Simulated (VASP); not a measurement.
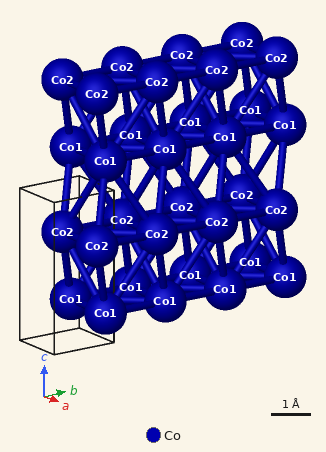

This is the input geometry for a relaxation of crystalline Co (a generated structure, set up in P6_3/mmc). Style: ball-and-stick. Shown: the cell of the calculation, repeated 2 × 4 × 2 with one cell outlined, slightly off an axis.

The run lets cell and atoms move.

The calculation used Kohn-Sham DFT of a periodic cell, PBE, VASP PAW PBE potentials, recommended in VASP.

Input file:
```
PREC = Accurate ; ENCUT = 230
EDIFF = 1E-6 ; ISMEAR = 1
SIGMA = 0.1 ; LREAL = False
LASPH = True ; NELM = 120
ALGO = Normal ; ISIF = 3
LWAVE = False ; LCHARG = False
ISPIN = 2 ; MAGMOM = 1.8 1.8
LORBIT = 11 ; LMAXMIX = 4
GGA = PE ; IBRION = 2
NSW = 60 ; EDIFFG = -0.005
```

Run as
```bash
cat potpaw_PBE.64/Co/POTCAR > POTCAR
mpirun -np 1 vasp_std > vasp.out
```

The structure:
```xyz
2
Lattice="2.4600 0.0000 0.0000 -1.2300 2.1304 0.0000 0.0000 0.0000 3.9700" Properties=species:S:1:pos:R:3 pbc="T T T"
Co    0.0000    1.4203    0.9925
Co    1.2300    0.7101    2.9775
```

**What does the optimiser find from here?**

No atom moves by more than 0.005 Å relative to the cell. Cell: a = b 2.460 → 2.416 Å (−1.8 %), c 3.970 → 3.898 Å (−1.8 %). Volume −5.3 %. Near-neighbour distances that change, for instance: Co1–Co1 2.460 → 2.416 Å, Co1–Co2 2.441 → 2.397 Å. The space group stays P6_3/mmc (No. 194). Over 3 geometry steps the energy falls by 46.4 meV per atom. All forces vanish by symmetry, so only the cell relaxes. Pressure: −26.40 GPa at the start and 0.04 GPa at the end. At step 1 the optimiser overshot: the energy rose above the start, and the next steps came back.

History of the run:

```tsv
step	E − E(0), meV/atom	pressure, GPa	volume, Å³/atom
0	0.00	-26.40	10.403
1	570.07	117.59	8.030
2	-46.03	-2.39	9.897
3	-46.39	0.04	9.849
```

After the run, drawn alike:

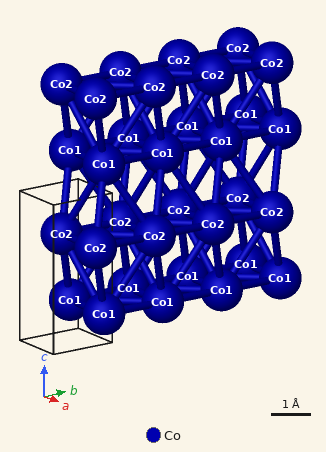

Run time: the PBE cell relaxation behind this (2 atoms in its input) took 91 s of wall time on one MPI rank of Intel Xeon Platinum 8375C (Ice Lake). The host was shared with other jobs.

Follow-up:

A setting needs another look in the VASP run above. ENCUT = 230 eV lies below the default cutoff (ENMAX) of the Co potential. An incomplete basis shows most in the stress, where it acts as a false pressure (Pulay stress), and so also in a relaxed cell. The usual choice for stresses is about 1.3 times the largest ENMAX.

The run was repeated with this line in the INCAR, all else as before:

```
ENCUT = 360
```

|  | first run | second run |
| --- | --- | --- |
| relaxed volume per atom (Å³) | 9.85 | 10.79 |
| relaxed length of the first cell vector (Å) | 2.416 | 2.490 |
| relaxed length of the third cell vector (Å) | 3.898 | 4.020 |
| size of the cell's net moment (μB) | 3.08 | 3.19 |

With the change the relaxed volume per atom grows by 0.94 Å³ (9.5 %) and the net moment rises by 0.11 μB. As far as this setting goes, the second run's values are the better ones. The other settings and the input cell are as before, and weren't tested. The table's cell vectors are those of the input file, which needn't be the axes named or drawn above.

Both runs used VASP 6.6.1, the later one in a build with local bug fixes that don't change this comparison. The second took 126 s on one core of an Intel Xeon 6975P-C, on a shared host.
